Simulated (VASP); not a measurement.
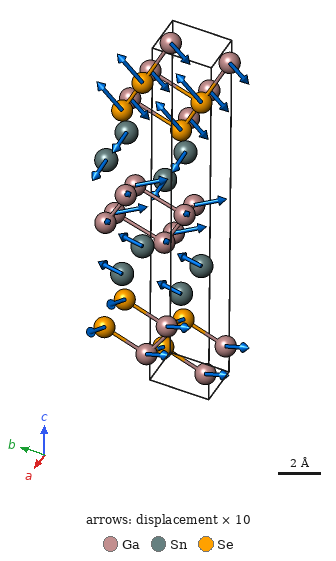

This is a relaxation of crystalline Ga₂SnSe (a generated structure, set up in P1). The starting structure is drawn; blue arrows show the displacements (the part carried along by the change of the cell is left out), 10 times their true length.

Style: ball-and-stick. Shown: the cell of the calculation, repeated 2 × 2 × 1 with one cell outlined, from a free direction.

The run lets cell and atoms move.

These are results of Kohn-Sham DFT of a periodic cell, PBE, VASP PAW PBE potentials, recommended in VASP 6.6.1, not measurements.

Input file:
```
ALGO = Fast ; EDIFF = 1E-5
EDIFFG = -0.03 ; ENCUT = 520
GGA = PE ; IBRION = 2
ISIF = 3 ; ISMEAR = 0
ISYM = 0 ; KPAR = 8
LASPH = True ; LCHARG = False
LREAL = Auto ; LWAVE = False
NELM = 80 ; NSW = 110
PREC = Normal ; SIGMA = 0.15
```

Command:
```bash
cat potpaw_PBE.64/Ga_d/POTCAR potpaw_PBE.64/Sn_d/POTCAR potpaw_PBE.64/Se/POTCAR > POTCAR
mpirun -np 8 vasp_std > vasp.out
```

**What did the optimiser do to the structure, and how much energy did it gain?**

A Se atom moves most relative to the cell: 0.20 Å in a general direction near [−1 3 1]. By element the largest moves are Se 0.20 Å, Ga 0.16 Å, Sn 0.16 Å. The volume changes by −1.2 %, with a 3.837 → 3.944 Å (+2.8 %), b 3.928 → 3.953 Å (+0.6 %), c 16.929 → 16.341 Å (−3.5 %), α 89.5° → 91.0°, β 91.7° → 90.2°, γ 119.0° → 120.1°. Some distances before and after: Ga–Se 2.908 → 2.536 Å, Ga–Se 2.785 → 2.531 Å, Ga–Se 2.309 → 2.537 Å, Ga–Se 2.385 → 2.540 Å. Among the angles between lasting bonds that change: Se–Ga–Se 90.6° → 102.2°, Ga–Se–Ga 90.6° → 102.2°, Ga–Ga–Se 125.8° → 115.4°. The space group stays P1 (No. 1). The energy falls by 99.4 meV per atom in 49 geometry steps. The largest force component goes from 1.4 to 0.028 eV/Å. The pressure goes from −0.27 to 0.06 GPa.

Limits of the set-up: layers or molecules are held without a dispersion correction, so any spacing between them is unreliable.

Cost: the PBE cell relaxation behind this (8 atoms in its input) took 30 min of wall time on 8 MPI ranks of Intel Xeon Platinum 8259CL (Skylake/Cascade Lake). The host was shared, so the time is rough.

A second look at the settings:

There is a warning in the output of the VASP run above:

```
You have a (more or less) 'small supercell' and for smaller cells
it is recommended to use the reciprocal-space projection scheme!
The real-space optimization is not efficient for small cells and it
is also less accurate ...
Therefore, set LREAL=.FALSE. in the INCAR file.
```

LREAL = Auto evaluates the projectors on a real-space grid. That approximation is meant to save time in large cells, and LREAL = .FALSE. avoids its error.

The run was repeated with this line in the INCAR, and nothing else changed:

```
LREAL = .FALSE.
```

The warning no longer appears.

|  | first run | second run |
| --- | --- | --- |
| relaxed length of the first cell vector (Å) | 3.944 | 3.944 |
| relaxed length of the second cell vector (Å) | 3.953 | 3.967 |
| relaxed length of the third cell vector (Å) | 16.341 | 16.237 |

The relaxed cell differs a little between the runs, which may also reflect where each relaxation stopped. The table's cell vectors are those of the input file, which needn't be the axes named or drawn above.

Both runs used VASP 6.6.1, the later one in a build with local bug fixes that don't change this comparison. The second took 52 min on one core of an Intel Xeon 6975P-C, on a shared host.
